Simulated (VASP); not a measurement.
Geometry relaxation of WC (part 3 of 3)

WC (P-6m2, 2 atoms in the cell); Kohn-Sham DFT of a periodic cell, PBE, VASP PAW PBE potentials, recommended, no spin polarisation (VASP 6.6.1); cutoff 350 eV, 18×18×14 k-mesh, Gaussian smearing of 0.1 eV. The structure derives from an entry of the Crystallography Open Database.

Geometry of the input (Å; fractional positions):
```
2.9065  0.0000  0.0000
-1.4532  2.5171  0.0000
0.0000  0.0000  2.8366
W  0.0000  0.0000  0.0000
C  0.6667  0.3333  0.5000
```

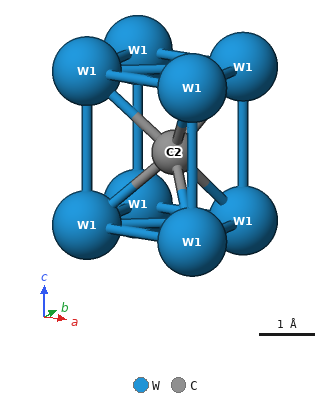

The geometry at step 6, counting from 0 (ball-and-stick view of the cell of the calculation, seen slightly off an axis; atoms are numbered from 1 in the order of the input).

Trajectory as extended XYZ, continued
```
2
Lattice="2.9141 0.0000 0.0000 -1.4571 2.5237 -0.0000 0.0000 0.0000 2.8423" Properties=species:S:1:pos:R:3:forces:R:3 step=5 energy=-22.44979
W     0.0000    0.0000    0.0000    0.0000   0.0000   0.0000
C     1.4571    0.8412    1.4211    0.0000   0.0000   0.0000
2
Lattice="2.9145 0.0000 -0.0000 -1.4572 2.5240 -0.0000 -0.0000 0.0000 2.8426" Properties=species:S:1:pos:R:3:forces:R:3 step=6 energy=-22.44979
W    -1.4572    2.5240    2.8426    0.0000   0.0000   0.0000
C     1.4572    0.8413    1.4213    0.0000   0.0000   0.0000
2
Lattice="2.9142 0.0000 0.0000 -1.4571 2.5238 -0.0000 0.0000 0.0000 2.8424" Properties=species:S:1:pos:R:3:forces:R:3 step=7 energy=-22.44979
W     0.0000    0.0000    0.0000    0.0000   0.0000   0.0000
C     1.4571    0.8413    1.4212    0.0000   0.0000   0.0000
```

Key numbers

| quantity | value |
| --- | --- |
| outcome | converged |
| space group (tolerance 0.01 Å) | P-6m2 (187) |
| electrons treated | 18 |
| free energy | −22.4498 eV |
| Fermi energy | 10.968 eV |
| gap on the k-point mesh | none (metallic) |
| pressure | −0.02 GPa |
| final volume | 20.91 Å³ |
| largest force (length of the vector) at the end | under 0.001 eV/Å |
| final cell | a = 2.914 Å, b = 2.914 Å, c = 2.842 Å, α = 90.00°, β = 90.00°, γ = 120.00° |
| hardware | 1 thread of Intel Xeon @ 2.50GHz (Skylake/Cascade Lake), 64 GiB of memory available, shared host |
| wall time | 2.1 min |
| peak memory | 0.17 GiB |

Notes

Spin–orbit coupling is left out, which matters for W.

A closer look at the VASP input:

A setting needs another look in the VASP run above. ENCUT = 350 eV lies below the default cutoff (ENMAX) of the C potential. An incomplete basis shows most in the stress, where it acts as a false pressure (Pulay stress), and so also in a relaxed cell. The usual choice for stresses is about 1.3 times the largest ENMAX.

So the calculation was run again with this line in the INCAR, all else as before:

```
ENCUT = 520
```

|  | first run | second run |
| --- | --- | --- |
| relaxed volume per atom (Å³) | 10.45 | 10.55 |
| relaxed length of the first cell vector (Å) | 2.914 | 2.924 |
| relaxed length of the third cell vector (Å) | 2.842 | 2.850 |

With the change the relaxed volume per atom grows by 0.10 Å³ (1.0 %). As far as this setting goes, the second run's values are the better ones. The other settings and the input cell are as before, and weren't tested.

Both runs used VASP 6.6.1, the later one in a build with local bug fixes that don't change this comparison. The second took 268 s on one core of an Intel Xeon Platinum 8375C, on a shared host.

The run was launched with:

```sh
cat potpaw_PBE.64/W_sv/POTCAR potpaw_PBE.64/C/POTCAR > POTCAR
mpirun -np 1 vasp_std > vasp.out
```
